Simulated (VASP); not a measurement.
# Geometry relaxation, with input and output: ZnO (part 3 of 3)

Continued. System: ZnO (P6₃mc, 4 atoms in the cell). Method: Kohn-Sham DFT of a periodic cell, LDA, VASP PAW LDA potentials, recommended, no spin polarisation (VASP 6.6.1); cutoff 350 eV, 6×6×4 k-mesh, Gaussian smearing of 0.02 eV. The structure derives from an entry of the Crystallography Open Database.

Geometry of the input (Å; fractional positions):
```
3.2493  0.0000  0.0000
-1.6247  2.8140  0.0000
0.0000  0.0000  5.2057
Zn 0.3333  0.6667  0.5000
Zn 0.6667  0.3333  0.0000
O  0.6667  0.3333  0.3790
O  0.3333  0.6667  0.8790
```

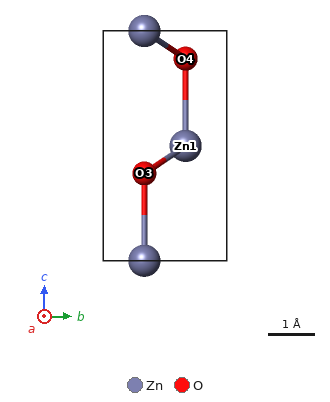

Figure 1. The geometry at step 8, counting from 0 (ball-and-stick view of the cell of the calculation, along the a axis; atoms are numbered from 1 in the order of the input).

Parts of OUTCAR, continued
```
------------------------ aborting loop because EDIFF is reached ----------------------------------------

  FORCE on cell =-STRESS in cart. coord.  units (eV):
  Direction    XX          YY          ZZ          XY          YZ          ZX
  --------------------------------------------------------------------------------------
  -------------------------------------------------------------------------------------
  Total        0.0056249      0.0056249     -0.0090580      0.0000000     -0.0000000      0.0000000
  in kB        0.2074756      0.2074756     -0.3341053      0.0000000     -0.0000000      0.0000000
  external PRESSURE =       0.0269486 kB  Pullay stress =       0.0000000 kB

 VOLUME and BASIS-vectors are now :
 -----------------------------------------------------------------------------
  energy-cutoff  :      350.00
  volume of cell :       43.44
      direct lattice vectors                 reciprocal lattice vectors
     3.145773102  0.000000000 -0.000000000     0.317886881  0.183532077  0.000000000
    -1.572886551  2.724319419  0.000000000     0.000000000  0.367064153  0.000000000
     0.000000000 -0.000000000  5.068437474     0.000000000 -0.000000000  0.197299465

 POSITION                                       TOTAL-FORCE (eV/Angst)
 -----------------------------------------------------------------------------------
     -0.00000      1.81621      2.53350         0.000000     -0.000000      0.002156
      1.57289      0.90811      5.06772         0.000000     -0.000000      0.002156
      1.57289      0.90811      1.92170        -0.000000     -0.000000     -0.002156
     -0.00000      1.81621      4.45592         0.000000      0.000000     -0.002156
 -----------------------------------------------------------------------------------
    total drift:                                0.000003     -0.000003     -0.000555

  FREE ENERGIE OF THE ION-ELECTRON SYSTEM (eV)
  ---------------------------------------------------
  free  energy   TOTEN  =       -21.4637754959 eV

  energy  without entropy=      -21.4637754959  energy(sigma->0) =      -21.46377550

--------------------------------------- Ionic step       17  -------------------------------------------

 number of electron      36.0000025 magnetization

 Free energy of the ion-electron system (eV)
  ---------------------------------------------------
  ext. energy  EPLUGINS =         0.00000000
  ---------------------------------------------------
  free energy    TOTEN  =       -21.46377621 eV

  energy without entropy =      -21.46377621  energy(sigma->0) =      -21.46377621

 E-fermi :   1.8668     XC(G=0): -11.9557

 val. band max:        1.7810688122   @ k =   0.0000   0.0000   0.0000
 cond. band min:       2.6480920424   @ k =   0.0000   0.0000   0.0000
 fundamental gap:      0.8670232302
 Fermi energy:         1.8667619880

 k-point     1 :       0.0000    0.0000    0.0000
  band No.  band energies     occupation
      1     -16.8481      2.00000
      2     -15.9299      2.00000
      3      -4.7095      2.00000
      4      -4.4989      2.00000
      5      -4.4989      2.00000
      6      -4.4414      2.00000
      7      -4.2771      2.00000
      8      -4.2771      2.00000
      9      -3.0290      2.00000
     10      -3.0290      2.00000
     11      -2.7648      2.00000
     12      -2.7648      2.00000
     13      -2.4409      2.00000
     14       0.8582      2.00000
     15       0.8582      2.00000
     16       1.6544      2.00000
     17       1.7811      2.00000
     18       1.7811      2.00000
     19       2.6481      0.00000
     20       7.2112      0.00000
     21      10.1587      0.00000
     22      14.9304      0.00000

 k-point     2 :       0.1667    0.0000    0.0000
  band No.  band energies     occupation
      1     -16.6641      2.00000
      2     -15.8500      2.00000
      3      -4.7199      2.00000
      4      -4.4534      2.00000
      5      -4.4054      2.00000
      6      -4.3722      2.00000
      7      -4.2498      2.00000
      8      -4.1380      2.00000
      9      -3.1086      2.00000
     10      -3.0318      2.00000
     11      -2.7492      2.00000
     12      -2.6789      2.00000
     13      -2.4594      2.00000
     14      -0.1242      2.00000
     15       0.4601      2.00000
     16       0.6456      2.00000
     17       1.4492      2.00000
     18       1.5546      2.00000
     19       4.1408      0.00000
     20       8.3084      0.00000
     21      10.0896      0.00000
     22      12.7654      0.00000

 k-point     3 :       0.3333    0.0000    0.0000
  band No.  band energies     occupation
      1     -16.2442      2.00000
      2     -15.7147      2.00000
      3      -4.9488      2.00000
      4      -4.5304      2.00000
      5      -4.2519      2.00000
      6      -4.0770      2.00000
      7      -3.7936      2.00000
      8      -3.7618      2.00000
      9      -3.1719      2.00000
     10      -2.9372      2.00000
     11      -2.7225      2.00000
     12      -2.6689      2.00000
     13      -2.2735      2.00000
     14      -1.6778      2.00000
     15      -0.6268      2.00000
     16      -0.3604      2.00000
     17       0.8226      2.00000
     18       1.0733      2.00000
     19       6.2084      0.00000
     20       9.5161      0.00000
     21       9.7645      0.00000
     22      10.8569      0.00000

 k-point     4 :       0.5000    0.0000    0.0000
  band No.  band energies     occupation
      1     -15.9774      2.00000
      2     -15.6932      2.00000
      3      -4.8545      2.00000
      4      -4.7376      2.00000
      5      -4.2029      2.00000
      6      -3.8717      2.00000
      7      -3.7394      2.00000
      8      -3.5726      2.00000
      9      -3.0025      2.00000
     10      -2.8130      2.00000
     11      -2.7028      2.00000
     12      -2.6125      2.00000
     13      -2.1545      2.00000
     14      -2.1123      2.00000
     15      -1.3723      2.00000
     16      -0.8309      2.00000
     17       0.3069      2.00000
     18       0.7991      2.00000
     19       7.8499      0.00000
     20       8.5963      0.00000
     21       9.3085      0.00000
     22      10.7640      0.00000

 k-point     5 :       0.1667    0.1667    0.0000
  band No.  band energies     occupation
      1     -16.3609      2.00000
      2     -15.7437      2.00000
      3      -4.8047      2.00000
      4      -4.5551      2.00000
      5      -4.2461      2.00000
      6      -4.2143      2.00000
      7      -3.9223      2.00000
      8      -3.8743      2.00000
      9      -3.1774      2.00000
     10      -3.0108      2.00000
     11      -2.7327      2.00000
     12      -2.6368      2.00000
     13      -2.3184      2.00000
     14      -1.0539      2.00000
     15      -0.6757      2.00000
     16      -0.1119      2.00000
     17       1.0261      2.00000
     18       1.0474      2.00000
     19       5.7696      0.00000
     20       9.5009      0.00000
     21      10.1984      0.00000
     22      11.3375      0.00000

 [... the levels of 15 k-points are left out ...]

 k-point    21 :       0.3333    0.3333    0.5000
  band No.  band energies     occupation
      1     -15.7533      2.00000
      2     -15.7533      2.00000
      3      -4.6464      2.00000
      4      -4.6464      2.00000
      5      -4.3505      2.00000
      6      -4.3505      2.00000
      7      -3.6314      2.00000
      8      -3.6314      2.00000
      9      -3.0337      2.00000
     10      -3.0337      2.00000
     11      -2.3633      2.00000
     12      -2.3633      2.00000
     13      -2.2003      2.00000
     14      -2.2003      2.00000
     15      -1.2567      2.00000
     16      -1.2567      2.00000
     17       0.3257      2.00000
     18       0.3257      2.00000
     19       9.7598      0.00000
     20       9.7598      0.00000
     21      10.0418      0.00000
     22      10.0418      0.00000

------------------------ aborting loop because EDIFF is reached ----------------------------------------

  FORCE on cell =-STRESS in cart. coord.  units (eV):
  Direction    XX          YY          ZZ          XY          YZ          ZX
  --------------------------------------------------------------------------------------
  -------------------------------------------------------------------------------------
  Total       -0.0027780     -0.0027780     -0.0010969      0.0000000     -0.0000000      0.0000000
  in kB       -0.1024655     -0.1024655     -0.0404569      0.0000000     -0.0000000      0.0000000
  external PRESSURE =      -0.0817960 kB  Pullay stress =       0.0000000 kB

 VOLUME and BASIS-vectors are now :
 -----------------------------------------------------------------------------
  energy-cutoff  :      350.00
  volume of cell :       43.44
      direct lattice vectors                 reciprocal lattice vectors
     3.145905511  0.000000000 -0.000000000     0.317873501  0.183524352  0.000000000
    -1.572952755  2.724434088  0.000000000     0.000000000  0.367048704  0.000000000
     0.000000000 -0.000000000  5.068071989     0.000000000 -0.000000000  0.197313693

 POSITION                                       TOTAL-FORCE (eV/Angst)
 -----------------------------------------------------------------------------------
     -0.00000      1.81629      2.53337        -0.000000      0.000000     -0.000344
      1.57295      0.90814      5.06741         0.000000     -0.000000     -0.000344
      1.57295      0.90814      1.92151         0.000000     -0.000000      0.000344
     -0.00000      1.81629      4.45555        -0.000000      0.000000      0.000344
 -----------------------------------------------------------------------------------
    total drift:                                0.000003     -0.000003     -0.000474

  FREE ENERGIE OF THE ION-ELECTRON SYSTEM (eV)
  ---------------------------------------------------
  free  energy   TOTEN  =       -21.4637762095 eV

  energy  without entropy=      -21.4637762095  energy(sigma->0) =      -21.46377621

 reached required accuracy - stopping structural energy minimisation
```

CONTCAR
```
ZnO
   1.00000000000000
     3.1459055106185261    0.0000000000000000   -0.0000000000000000
    -1.5729527553092630    2.7244340876406055    0.0000000000000000
     0.0000000000000000   -0.0000000000000000    5.0680719890601793
  Zn              O
     2     2
Direct
     0.3333333300000021    0.6666666699999979    0.4998693058692801
     0.6666666699999979    0.3333333300000021    0.9998693058692798
     0.6666666699999979    0.3333333300000021    0.3791406941307208
     0.3333333300000021    0.6666666699999979    0.8791406941307212

  0.00000000E+00  0.00000000E+00  0.00000000E+00
  0.00000000E+00  0.00000000E+00  0.00000000E+00
  0.00000000E+00  0.00000000E+00  0.00000000E+00
  0.00000000E+00  0.00000000E+00  0.00000000E+00
```

Trajectory as extended XYZ (Å, eV, eV/Å), 17 frames, from step=0 to step=16
```
4
Lattice="3.2493 0.0000 0.0000 -1.6247 2.8140 0.0000 0.0000 0.0000 5.2057" Properties=species:S:1:pos:R:3:forces:R:3 step=0 energy=-21.19994
Zn    0.0000    1.8760    2.6029    0.0000   0.0000  -0.0549
Zn    1.6247    0.9380    0.0000    0.0000   0.0000  -0.0549
O     1.6247    0.9380    1.9730    0.0000   0.0000   0.0549
O     0.0000    1.8760    4.5759    0.0000   0.0000   0.0549
4
Lattice="3.0213 0.0000 0.0000 -1.5106 2.6165 0.0000 0.0000 0.0000 4.8732" Properties=species:S:1:pos:R:3:forces:R:3 step=1 energy=-20.96751
Zn    0.0000    1.7443    2.4341    0.0000   0.0000   0.0804
Zn    1.5107    0.8722    4.8707    0.0000   0.0000   0.0804
O     1.5107    0.8722    1.8495    0.0000   0.0000  -0.0804
O     0.0000    1.7443    4.2860    0.0000   0.0000  -0.0804
4
Lattice="3.1514 0.0000 0.0000 -1.5757 2.7292 0.0000 0.0000 0.0000 5.0629" Properties=species:S:1:pos:R:3:forces:R:3 step=2 energy=-21.46336
Zn    0.0000    1.8195    2.5304    0.0000   0.0000  -0.0313
Zn    1.5757    0.9097    5.0619    0.0000   0.0000  -0.0313
O     1.5757    0.9097    1.9199    0.0000   0.0000   0.0313
O     0.0000    1.8195    4.4513    0.0000   0.0000   0.0313
4
Lattice="3.1489 0.0000 0.0000 -1.5745 2.7270 0.0000 0.0000 0.0000 5.0593" Properties=species:S:1:pos:R:3:forces:R:3 step=3 energy=-21.46358
Zn    0.0000    1.8180    2.5286    0.0000   0.0000  -0.0301
Zn    1.5745    0.9090    5.0583    0.0000   0.0000  -0.0301
O     1.5745    0.9090    1.9186    0.0000   0.0000   0.0301
O     0.0000    1.8180    4.4482    0.0000   0.0000   0.0301
4
Lattice="3.1469 0.0000 0.0000 -1.5735 2.7253 0.0000 0.0000 0.0000 5.0564" Properties=species:S:1:pos:R:3:forces:R:3 step=4 energy=-21.46350
Zn    0.0000    1.8169    2.5271    0.0000   0.0000  -0.0292
Zn    1.5735    0.9084    5.0553    0.0000   0.0000  -0.0292
O     1.5735    0.9084    1.9175    0.0000   0.0000   0.0292
O     0.0000    1.8169    4.4457    0.0000   0.0000   0.0292
4
Lattice="3.1476 0.0000 0.0000 -1.5738 2.7259 0.0000 0.0000 0.0000 5.0704" Properties=species:S:1:pos:R:3:forces:R:3 step=5 energy=-21.46361
Zn    0.0000    1.8173    2.5329    0.0000   0.0000   0.0278
Zn    1.5738    0.9086    5.0681    0.0000   0.0000   0.0278
O     1.5738    0.9086    1.9241    0.0000   0.0000  -0.0278
O     0.0000    1.8173    4.4593    0.0000   0.0000  -0.0278
4
Lattice="3.1473 0.0000 0.0000 -1.5737 2.7256 0.0000 0.0000 0.0000 5.0644" Properties=species:S:1:pos:R:3:forces:R:3 step=6 energy=-21.46375
Zn    0.0000    1.8171    2.5304    0.0000   0.0000   0.0041
Zn    1.5736    0.9085    5.0627    0.0000   0.0000   0.0041
O     1.5736    0.9085    1.9213    0.0000   0.0000  -0.0041
O     0.0000    1.8171    4.4535    0.0000   0.0000  -0.0041
4
Lattice="3.1473 0.0000 0.0000 -1.5736 2.7256 0.0000 0.0000 0.0000 5.0643" Properties=species:S:1:pos:R:3:forces:R:3 step=7 energy=-21.46375
Zn    0.0000    1.8171    2.5304    0.0000   0.0000   0.0035
Zn    1.5736    0.9085    5.0625    0.0000   0.0000   0.0035
O     1.5736    0.9085    1.9212    0.0000   0.0000  -0.0035
O     0.0000    1.8171    4.4533    0.0000   0.0000  -0.0035
4
Lattice="3.1472 0.0000 0.0000 -1.5736 2.7256 0.0000 0.0000 0.0000 5.0629" Properties=species:S:1:pos:R:3:forces:R:3 step=8 energy=-21.46375
Zn    0.0000    1.8171    2.5298    0.0000   0.0000  -0.0021
Zn    1.5736    0.9085    5.0612    0.0000   0.0000  -0.0021
O     1.5736    0.9085    1.9205    0.0000   0.0000   0.0021
O     0.0000    1.8171    4.4520    0.0000   0.0000   0.0021
4
Lattice="3.1473 0.0000 0.0000 -1.5736 2.7256 0.0000 0.0000 0.0000 5.0641" Properties=species:S:1:pos:R:3:forces:R:3 step=9 energy=-21.46375
Zn    0.0000    1.8171    2.5303    0.0000   0.0000   0.0028
Zn    1.5736    0.9085    5.0624    0.0000   0.0000   0.0028
O     1.5736    0.9085    1.9211    0.0000   0.0000  -0.0028
O     0.0000    1.8171    4.4532    0.0000   0.0000  -0.0028
4
Lattice="3.1467 0.0000 0.0000 -1.5733 2.7251 0.0000 0.0000 0.0000 5.0648" Properties=species:S:1:pos:R:3:forces:R:3 step=10 energy=-21.46376
Zn    0.0000    1.8167    2.5308    0.0000   0.0000   0.0047
Zn    1.5734    0.9084    5.0631    0.0000   0.0000   0.0047
O     1.5734    0.9084    1.9212    0.0000   0.0000  -0.0047
O     0.0000    1.8167    4.4536    0.0000   0.0000  -0.0047
4
Lattice="3.1463 0.0000 0.0000 -1.5731 2.7247 0.0000 0.0000 -0.0000 5.0653" Properties=species:S:1:pos:R:3:forces:R:3 step=11 energy=-21.46376
Zn    0.0000    1.8165    2.5311    0.0000   0.0000   0.0062
Zn    1.5731    0.9083    5.0637    0.0000   0.0000   0.0062
O     1.5731    0.9083    1.9213    0.0000   0.0000  -0.0062
O     0.0000    1.8165    4.4539    0.0000   0.0000  -0.0062
4
Lattice="3.1462 0.0000 -0.0000 -1.5731 2.7247 0.0000 0.0000 -0.0000 5.0659" Properties=species:S:1:pos:R:3:forces:R:3 step=12 energy=-21.46377
Zn    0.0000    1.8164    2.5316    0.0000   0.0000   0.0054
Zn    1.5731    0.9082    5.0646    0.0000   0.0000   0.0054
O     1.5731    0.9082    1.9214    0.0000   0.0000  -0.0054
O     0.0000    1.8164    4.4544    0.0000   0.0000  -0.0054
4
Lattice="3.1459 0.0000 -0.0000 -1.5729 2.7244 0.0000 0.0000 -0.0000 5.0679" Properties=species:S:1:pos:R:3:forces:R:3 step=13 energy=-21.46378
Zn    0.0000    1.8163    2.5331    0.0000   0.0000   0.0028
Zn    1.5729    0.9081    5.0671    0.0000   0.0000   0.0028
O     1.5729    0.9081    1.9216    0.0000   0.0000  -0.0028
O     0.0000    1.8163    4.4556    0.0000   0.0000  -0.0028
4
Lattice="3.1458 0.0000 -0.0000 -1.5729 2.7243 0.0000 0.0000 -0.0000 5.0682" Properties=species:S:1:pos:R:3:forces:R:3 step=14 energy=-21.46378
Zn    0.0000    1.8162    2.5334    0.0000   0.0000   0.0025
Zn    1.5729    0.9081    5.0675    0.0000   0.0000   0.0025
O     1.5729    0.9081    1.9217    0.0000   0.0000  -0.0025
O     0.0000    1.8162    4.4558    0.0000   0.0000  -0.0025
4
Lattice="3.1458 0.0000 -0.0000 -1.5729 2.7243 0.0000 0.0000 -0.0000 5.0684" Properties=species:S:1:pos:R:3:forces:R:3 step=15 energy=-21.46378
Zn    0.0000    1.8162    2.5335    0.0000   0.0000   0.0022
Zn    1.5729    0.9081    5.0677    0.0000   0.0000   0.0022
O     1.5729    0.9081    1.9217    0.0000   0.0000  -0.0022
O     0.0000    1.8162    4.4559    0.0000   0.0000  -0.0022
4
Lattice="3.1459 0.0000 -0.0000 -1.5730 2.7244 0.0000 0.0000 -0.0000 5.0681" Properties=species:S:1:pos:R:3:forces:R:3 step=16 energy=-21.46378
Zn    0.0000    1.8163    2.5334    0.0000   0.0000  -0.0003
Zn    1.5730    0.9081    5.0674    0.0000   0.0000  -0.0003
O     1.5730    0.9081    1.9215    0.0000   0.0000   0.0003
O     0.0000    1.8163    4.4555    0.0000   0.0000   0.0003
```

Key numbers

| quantity | value |
| --- | --- |
| outcome | converged |
| space group (tolerance 0.01 Å) | P6₃mc (186) |
| electrons treated | 36 |
| free energy | −21.4638 eV |
| gap on the k-point mesh | 0.87 eV |
| pressure | −0.01 GPa |
| final volume | 43.44 Å³ |
| largest force (length of the vector) at the end | under 0.001 eV/Å |
| final cell | a = 3.146 Å, b = 3.146 Å, c = 5.068 Å, α = 90.00°, β = 90.00°, γ = 120.00° |
| hardware | 1 thread of AMD EPYC (Zen 3), 1656 GiB of memory available, shared host |
| wall time | 86 s |
| peak memory | 0.1 GiB |

The volume changed by more than 5 % on the plane waves of the start, so the result carries a basis error; a second relaxation from the end is advised.

Refining the calculation:

There is a fault in the input of the VASP run above. ENCUT = 350 eV lies below the default cutoff (ENMAX) of the O potential. An incomplete basis shows most in the stress, where it acts as a false pressure (Pulay stress), and so also in a relaxed cell. The usual choice for stresses is about 1.3 times the largest ENMAX.

The run was repeated with this line in the INCAR, and nothing else changed:

```
ENCUT = 520
```

|  | first run | second run |
| --- | --- | --- |
| relaxed volume per atom (Å³) | 10.86 | 11.42 |
| relaxed length of the first cell vector (Å) | 3.146 | 3.196 |
| relaxed length of the third cell vector (Å) | 5.068 | 5.165 |
| gap on the k mesh (eV) | 0.87 | 0.80 |

With the change the relaxed volume per atom grows by 0.56 Å³ (5.2 %) and the gap falls by 0.07 eV. As far as this setting goes, the second run's values are the better ones. The other settings and the input cell are as before, and weren't tested.

Both runs used VASP 6.6.1, the later one in a build with local bug fixes that don't change this comparison. The second took 92 s on one core of an Intel Xeon Platinum 8375C, on a shared host.

Launch command:

```sh
cat potpaw_LDA.64/Zn/POTCAR potpaw_LDA.64/O/POTCAR > POTCAR
mpirun -np 1 vasp_std > vasp.out
```
